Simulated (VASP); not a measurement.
Run report: C, geometry relaxation (part 3 of 3)

Continued. System: C (P6₃/mmc, 4 atoms in the cell). Method: Kohn-Sham DFT of a periodic cell, PBE with D3(BJ), VASP PAW PBE potentials, recommended, no spin polarisation (VASP 6.6.1); cutoff 250 eV, 15×15×6 k-mesh, Gaussian smearing of 0.02 eV. The structure derives from an entry of the Crystallography Open Database.

Geometry of the input (Å; fractional positions):
```
2.4560  0.0000  0.0000
-1.2280  2.1270  0.0000
0.0000  0.0000  6.6960
C  0.0000  0.0000  0.7500
C  0.0000  0.0000  0.2500
C  0.3333  0.6667  0.7500
C  0.6667  0.3333  0.2500
```

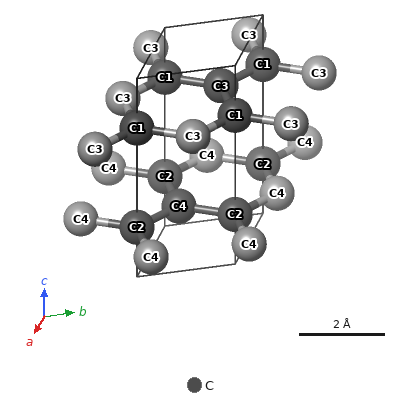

Figure 1. The geometry at step 6, counting from 0 (ball-and-stick view of the cell of the calculation, seen at an oblique angle; neighbours outside the cell are drawn fainter; atoms are numbered from 1 in the order of the input).

Parts of OUTCAR, continued
```
  FORCE on cell =-STRESS in cart. coord.  units (eV):
  Direction    XX          YY          ZZ          XY          YZ          ZX
  --------------------------------------------------------------------------------------
  -------------------------------------------------------------------------------------
  Total       0.00804     0.00804     0.00319     0.00000    -0.00000     0.00000
  in kB       0.45622     0.45622     0.18119     0.00000    -0.00000     0.00000
  external pressure =        0.36 kB  Pullay stress =        0.00 kB

 VOLUME and BASIS-vectors are now :
 -----------------------------------------------------------------------------
  energy-cutoff  :      250.00
  volume of cell :       28.22
      direct lattice vectors                 reciprocal lattice vectors
     2.416837039  0.000000000  0.000000000     0.413763933  0.238886719  0.000000000
    -1.208418520  2.093042271 -0.000000000    -0.000000000  0.477773437  0.000000000
    -0.000000000 -0.000000000  5.579149625    -0.000000000  0.000000000  0.179238785

 POSITION                                       TOTAL-FORCE (eV/Angst)
 -----------------------------------------------------------------------------------
     -0.00000     -0.00000      4.18436         0.000000      0.000000     -0.000000
      2.41684      0.00000      1.39479         0.000000      0.000000      0.000000
     -0.00000      1.39536      4.18436        -0.000000     -0.000000     -0.000000
      1.20842      0.69768      1.39479        -0.000000      0.000000      0.000000
 -----------------------------------------------------------------------------------
    total drift:                               -0.000000      0.000000      0.000000

  FREE ENERGIE OF THE ION-ELECTRON SYSTEM (eV)
  ---------------------------------------------------
  free  energy   TOTEN  =       -38.3334697236 eV

  energy  without entropy=      -38.3334326700  energy(sigma->0) =      -38.33345120

--------------------------------------- Ionic step       12  -------------------------------------------

 number of electron      16.0000004 magnetization

------------------------ aborting loop because EDIFF is reached ----------------------------------------

 Edisp (eV)   -0.75322

 E8    (eV) :    -0.2174

  FORCE on cell =-STRESS in cart. coord.  units (eV):
  Direction    XX          YY          ZZ          XY          YZ          ZX
  --------------------------------------------------------------------------------------
  -------------------------------------------------------------------------------------
  Total      -0.02103    -0.02103    -0.00185     0.00000    -0.00000    -0.00000
  in kB      -1.19346    -1.19346    -0.10526     0.00000    -0.00000    -0.00000
  external pressure =       -0.83 kB  Pullay stress =        0.00 kB

 VOLUME and BASIS-vectors are now :
 -----------------------------------------------------------------------------
  energy-cutoff  :      250.00
  volume of cell :       28.23
      direct lattice vectors                 reciprocal lattice vectors
     2.417034077  0.000000000 -0.000000000     0.413730203  0.238867244  0.000000000
    -1.208517038  2.093212911 -0.000000000    -0.000000000  0.477734489  0.000000000
    -0.000000000 -0.000000000  5.579647606    -0.000000000  0.000000000  0.179222788

 POSITION                                       TOTAL-FORCE (eV/Angst)
 -----------------------------------------------------------------------------------
     -0.00000     -0.00000      4.18474        -0.000000     -0.000000      0.000000
     -0.00000     -0.00000      1.39491         0.000000      0.000000     -0.000000
     -0.00000      1.39548      4.18474         0.000000     -0.000000     -0.000000
      1.20852      0.69774      1.39491        -0.000000      0.000000      0.000000
 -----------------------------------------------------------------------------------
    total drift:                               -0.000000      0.000000      0.000000

  FREE ENERGIE OF THE ION-ELECTRON SYSTEM (eV)
  ---------------------------------------------------
  free  energy   TOTEN  =       -38.3334685926 eV

  energy  without entropy=      -38.3334315611  energy(sigma->0) =      -38.33345008

--------------------------------------- Ionic step       13  -------------------------------------------

 number of electron      16.0000004 magnetization

 Free energy of the ion-electron system (eV)
  ---------------------------------------------------
  ext. energy  EPLUGINS =         0.00000000
  ---------------------------------------------------
  free energy    TOTEN  =       -37.58026837 eV

  energy without entropy =      -37.58023133  energy(sigma->0) =      -37.58024985

 E-fermi :   6.8195     XC(G=0): -11.7320

 val. band max:        6.7405765386   @ k =   0.3333   0.3333   0.1667
 cond. band min:       6.8200514352   @ k =   0.3333   0.3333   0.5000
 fundamental gap:      0.0794748966
 Fermi energy:         6.8194911752

 k-point     1 :       0.0000    0.0000    0.0000
  band No.  band energies     occupation
      1     -13.6993      2.00000
      2     -12.6478      2.00000
      3      -3.0748      2.00000
      4       1.3832      2.00000
      5       3.9506      2.00000
      6       3.9506      2.00000
      7       4.1205      2.00000
      8       4.1205      2.00000
      9      13.2822      0.00000
     10      15.7655      0.00000
     11      15.7655      0.00000
     12      16.0169      0.00000

 k-point     2 :       0.0667    0.0000    0.0000
  band No.  band energies     occupation
      1     -13.5871      2.00000
      2     -12.5411      2.00000
      3      -2.9366      2.00000
      4       1.5051      2.00000
      5       3.5753      2.00000
      6       3.7164      2.00000
      7       3.7508      2.00000
      8       3.9257      2.00000
      9      13.3994      0.00000
     10      15.8642      0.00000
     11      16.1087      0.00000
     12      16.3032      0.00000

 k-point     3 :       0.1333    0.0000    0.0000
  band No.  band energies     occupation
      1     -13.2522      2.00000
      2     -12.2219      2.00000
      3      -2.5277      2.00000
      4       1.8598      2.00000
      5       2.4076      2.00000
      6       2.6014      2.00000
      7       3.1279      2.00000
      8       3.3623      2.00000
      9      13.7506      0.00000
     10      15.8027      0.00000
     11      16.2960      0.00000
     12      17.1574      0.00000

 k-point     4 :       0.2000   -0.0000    0.0000
  band No.  band energies     occupation
      1     -12.6950      2.00000
      2     -11.6919      2.00000
      3      -1.8612      2.00000
      4       0.6851      2.00000
      5       0.9842      2.00000
      6       2.3374      2.00000
      7       2.4445      2.00000
      8       2.6019      2.00000
      9      14.3341      0.00000
     10      15.3330      0.00000
     11      15.4700      0.00000
     12      16.2474      0.00000

 k-point     5 :       0.2667    0.0000    0.0000
  band No.  band energies     occupation
      1     -11.9227      2.00000
      2     -10.9543      2.00000
      3      -1.2518      2.00000
      4      -0.9306      2.00000
      5      -0.7965      2.00000
      6       1.5883      2.00000
      7       1.8681      2.00000
      8       3.2284      2.00000
      9      13.2181      0.00000
     10      14.8856      0.00000
     11      15.0573      0.00000
     12      15.2781      0.00000

 [... the levels of 18 k-points are left out ...]

 k-point    24 :       0.4000    0.2000    0.0000
  band No.  band energies     occupation
      1      -7.3061      2.00000
      2      -6.9487      2.00000
      3      -6.1338      2.00000
      4      -5.9329      2.00000
      5      -2.3697      2.00000
      6      -1.9311      2.00000
      7       4.1183      2.00000
      8       5.5442      2.00000
      9       8.6309      0.00000
     10       8.9319      0.00000
     11      17.7907      0.00000
     12      19.4068      0.00000

 [... further k-points ...]

------------------------ aborting loop because EDIFF is reached ----------------------------------------

 Edisp (eV)   -0.75320

 E8    (eV) :    -0.2174

  FORCE on cell =-STRESS in cart. coord.  units (eV):
  Direction    XX          YY          ZZ          XY          YZ          ZX
  --------------------------------------------------------------------------------------
  -------------------------------------------------------------------------------------
  Total      -0.00068    -0.00068     0.00270     0.00000     0.00000     0.00000
  in kB      -0.03851    -0.03851     0.15321     0.00000     0.00000     0.00000
  external pressure =        0.03 kB  Pullay stress =        0.00 kB

 VOLUME and BASIS-vectors are now :
 -----------------------------------------------------------------------------
  energy-cutoff  :      250.00
  volume of cell :       28.22
      direct lattice vectors                 reciprocal lattice vectors
     2.416897608  0.000000000 -0.000000000     0.413753564  0.238880732  0.000000000
    -1.208448804  2.093094725 -0.000000000    -0.000000000  0.477761464  0.000000000
    -0.000000000 -0.000000000  5.579302703    -0.000000000  0.000000000  0.179233867

 POSITION                                       TOTAL-FORCE (eV/Angst)
 -----------------------------------------------------------------------------------
     -0.00000     -0.00000      4.18448        -0.000000      0.000000      0.000000
      2.41690      0.00000      1.39483         0.000000      0.000000     -0.000000
     -0.00000      1.39540      4.18448        -0.000000      0.000000      0.000000
      1.20845      0.69770      1.39483         0.000000     -0.000000     -0.000000
 -----------------------------------------------------------------------------------
    total drift:                               -0.000000      0.000000      0.000000

  FREE ENERGIE OF THE ION-ELECTRON SYSTEM (eV)
  ---------------------------------------------------
  free  energy   TOTEN  =       -38.3334698528 eV

  energy  without entropy=      -38.3334328119  energy(sigma->0) =      -38.33345133

 reached required accuracy - stopping structural energy minimisation
```

CONTCAR
```
C
   1.00000000000000
     2.4168976080579414    0.0000000000000000   -0.0000000000000000
    -1.2084488040289707    2.0930947253215173   -0.0000000000000000
    -0.0000000000000000   -0.0000000000000000    5.5793027025597608
  C
     4
Direct
     0.0000000000000000    0.0000000000000000    0.7500000000000000
     1.0000000000000000    0.0000000000000000    0.2500000000000000
     0.3333333300000021    0.6666666699999979    0.7500000000000000
     0.6666666699999979    0.3333333300000021    0.2500000000000000

  0.00000000E+00  0.00000000E+00  0.00000000E+00
  0.00000000E+00  0.00000000E+00  0.00000000E+00
  0.00000000E+00  0.00000000E+00  0.00000000E+00
  0.00000000E+00  0.00000000E+00  0.00000000E+00
```

Trajectory as extended XYZ (Å, eV, eV/Å), 13 frames, from step=0 to step=12
```
4
Lattice="2.4560 0.0000 0.0000 -1.2280 2.1270 0.0000 0.0000 0.0000 6.6960" Properties=species:S:1:pos:R:3:forces:R:3 step=0 energy=-37.41078
C     0.0000    0.0000    5.0220    0.0000   0.0000   0.0000
C     0.0000    0.0000    1.6740    0.0000   0.0000   0.0000
C     0.0000    1.4180    5.0220    0.0000   0.0000   0.0000
C     1.2280    0.7090    1.6740    0.0000   0.0000   0.0000
4
Lattice="2.2561 -0.0000 0.0000 -1.1281 1.9539 -0.0000 0.0000 0.0000 5.9821" Properties=species:S:1:pos:R:3:forces:R:3 step=1 energy=-36.57302
C     0.0000    0.0000    4.4866    0.0000   0.0000   0.0000
C     0.0000    0.0000    1.4955    0.0000   0.0000   0.0000
C     0.0000    1.3026    4.4866    0.0000   0.0000   0.0000
C     1.1281    0.6513    1.4955    0.0000   0.0000   0.0000
4
Lattice="2.3849 -0.0000 0.0000 -1.1924 2.0654 -0.0000 0.0000 0.0000 6.4420" Properties=species:S:1:pos:R:3:forces:R:3 step=2 energy=-37.80083
C    -1.1924    2.0654    4.8315    0.0000   0.0000   0.0000
C    -1.1924    2.0654    1.6105    0.0000   0.0000   0.0000
C     0.0000    1.3769    4.8315    0.0000   0.0000   0.0000
C     1.1924    0.6885    1.6105    0.0000   0.0000   0.0000
4
Lattice="2.4147 -0.0000 -0.0000 -1.2074 2.0912 0.0000 0.0000 0.0000 5.7620" Properties=species:S:1:pos:R:3:forces:R:3 step=3 energy=-38.30763
C     2.4147    0.0000    4.3215    0.0000   0.0000   0.0000
C     0.0000    0.0000    1.4405    0.0000   0.0000   0.0000
C     0.0000    1.3941    4.3215    0.0000   0.0000   0.0000
C     1.2074    0.6971    1.4405    0.0000   0.0000   0.0000
4
Lattice="2.4210 -0.0000 -0.0000 -1.2105 2.0967 0.0000 0.0000 0.0000 5.6186" Properties=species:S:1:pos:R:3:forces:R:3 step=4 energy=-38.33106
C    -1.2105    2.0967    4.2140    0.0000   0.0000   0.0000
C     0.0000    0.0000    1.4047    0.0000   0.0000   0.0000
C     0.0000    1.3978    4.2140    0.0000   0.0000   0.0000
C     1.2105    0.6989    1.4047    0.0000   0.0000   0.0000
4
Lattice="2.4220 -0.0000 -0.0000 -1.2110 2.0975 0.0000 0.0000 0.0000 5.5954" Properties=species:S:1:pos:R:3:forces:R:3 step=5 energy=-38.33159
C     2.4220    0.0000    4.1965    0.0000   0.0000   0.0000
C     0.0000    0.0000    1.3988    0.0000   0.0000   0.0000
C     0.0000    1.3984    4.1965    0.0000   0.0000   0.0000
C     1.2110    0.6992    1.3988    0.0000   0.0000   0.0000
4
Lattice="2.4042 -0.0000 0.0000 -1.2021 2.0821 -0.0000 0.0000 0.0000 5.5343" Properties=species:S:1:pos:R:3:forces:R:3 step=6 energy=-38.32136
C     0.0000    0.0000    4.1508    0.0000   0.0000   0.0000
C    -1.2021    2.0821    1.3836    0.0000   0.0000   0.0000
C     0.0000    1.3881    4.1508    0.0000   0.0000   0.0000
C     1.2021    0.6940    1.3836    0.0000   0.0000   0.0000
4
Lattice="2.4170 -0.0000 0.0000 -1.2085 2.0932 0.0000 0.0000 0.0000 5.5782" Properties=species:S:1:pos:R:3:forces:R:3 step=7 energy=-38.33347
C     0.0000    0.0000    4.1837    0.0000   0.0000   0.0000
C     0.0000    0.0000    1.3946    0.0000   0.0000   0.0000
C     0.0000    1.3955    4.1837    0.0000   0.0000   0.0000
C     1.2085    0.6977    1.3946    0.0000   0.0000   0.0000
4
Lattice="2.4169 -0.0000 0.0000 -1.2085 2.0931 0.0000 0.0000 0.0000 5.5779" Properties=species:S:1:pos:R:3:forces:R:3 step=8 energy=-38.33347
C     0.0000    0.0000    4.1834    0.0000   0.0000   0.0000
C    -1.2085    2.0931    1.3945    0.0000   0.0000   0.0000
C     0.0000    1.3954    4.1834    0.0000   0.0000   0.0000
C     1.2085    0.6977    1.3945    0.0000   0.0000   0.0000
4
Lattice="2.4169 0.0000 0.0000 -1.2084 2.0931 -0.0000 -0.0000 -0.0000 5.5786" Properties=species:S:1:pos:R:3:forces:R:3 step=9 energy=-38.33347
C    -1.2084    2.0931    4.1839    0.0000   0.0000   0.0000
C     0.0000    0.0000    1.3946    0.0000   0.0000   0.0000
C     0.0000    1.3954    4.1839    0.0000   0.0000   0.0000
C     1.2084    0.6977    1.3946    0.0000   0.0000   0.0000
4
Lattice="2.4168 0.0000 0.0000 -1.2084 2.0930 -0.0000 -0.0000 -0.0000 5.5791" Properties=species:S:1:pos:R:3:forces:R:3 step=10 energy=-38.33347
C     0.0000    0.0000    4.1844    0.0000   0.0000   0.0000
C     2.4168    0.0000    1.3948    0.0000   0.0000   0.0000
C     0.0000    1.3954    4.1844    0.0000   0.0000   0.0000
C     1.2084    0.6977    1.3948    0.0000   0.0000   0.0000
4
Lattice="2.4170 0.0000 -0.0000 -1.2085 2.0932 -0.0000 -0.0000 -0.0000 5.5796" Properties=species:S:1:pos:R:3:forces:R:3 step=11 energy=-38.33347
C     0.0000    0.0000    4.1847    0.0000   0.0000   0.0000
C     0.0000    0.0000    1.3949    0.0000   0.0000   0.0000
C     0.0000    1.3955    4.1847    0.0000   0.0000   0.0000
C     1.2085    0.6977    1.3949    0.0000   0.0000   0.0000
4
Lattice="2.4169 0.0000 -0.0000 -1.2084 2.0931 -0.0000 -0.0000 -0.0000 5.5793" Properties=species:S:1:pos:R:3:forces:R:3 step=12 energy=-38.33347
C     0.0000    0.0000    4.1845    0.0000   0.0000   0.0000
C     2.4169    0.0000    1.3948    0.0000   0.0000   0.0000
C     0.0000    1.3954    4.1845    0.0000   0.0000   0.0000
C     1.2084    0.6977    1.3948    0.0000   0.0000   0.0000
```

Run time: the PBE+D3(BJ) cell relaxation behind this (4 atoms in its input) took 48 s on one MPI rank of AMD EPYC 9R45 (Zen 5). Command: `mpirun -np 1 vasp_std > vasp.out`. The host was shared with other jobs, which can slow a run.

In VASP's log, the TOTEN of an electronic step leaves out the dispersion correction, which the final TOTEN includes.

A second look at the settings:

There is a fault in the input of the VASP run above. ENCUT = 250 eV lies below the default cutoff (ENMAX) of the C potential. An incomplete basis shows most in the stress, where it acts as a false pressure (Pulay stress), and so also in a relaxed cell. The usual choice for stresses is about 1.3 times the largest ENMAX.

The run was repeated with this line in the INCAR, all else as before:

```
ENCUT = 520
```

|  | first run | second run |
| --- | --- | --- |
| relaxed volume per atom (Å³) | 7.06 | 8.85 |
| relaxed length of the first cell vector (Å) | 2.417 | 2.466 |
| relaxed length of the third cell vector (Å) | 5.579 | 6.722 |

With the change the relaxed volume per atom grows by 1.79 Å³ (25 %). As far as this setting goes, the second run's values are the better ones. The other settings and the input cell are as before, and weren't tested. The table's cell vectors are those of the input file, which needn't be the axes named or drawn above.

Both runs used VASP 6.6.1, the later one in a build with local bug fixes that don't change this comparison. The second took 64 s on one core of an Intel Xeon 6975P-C, on a shared host.
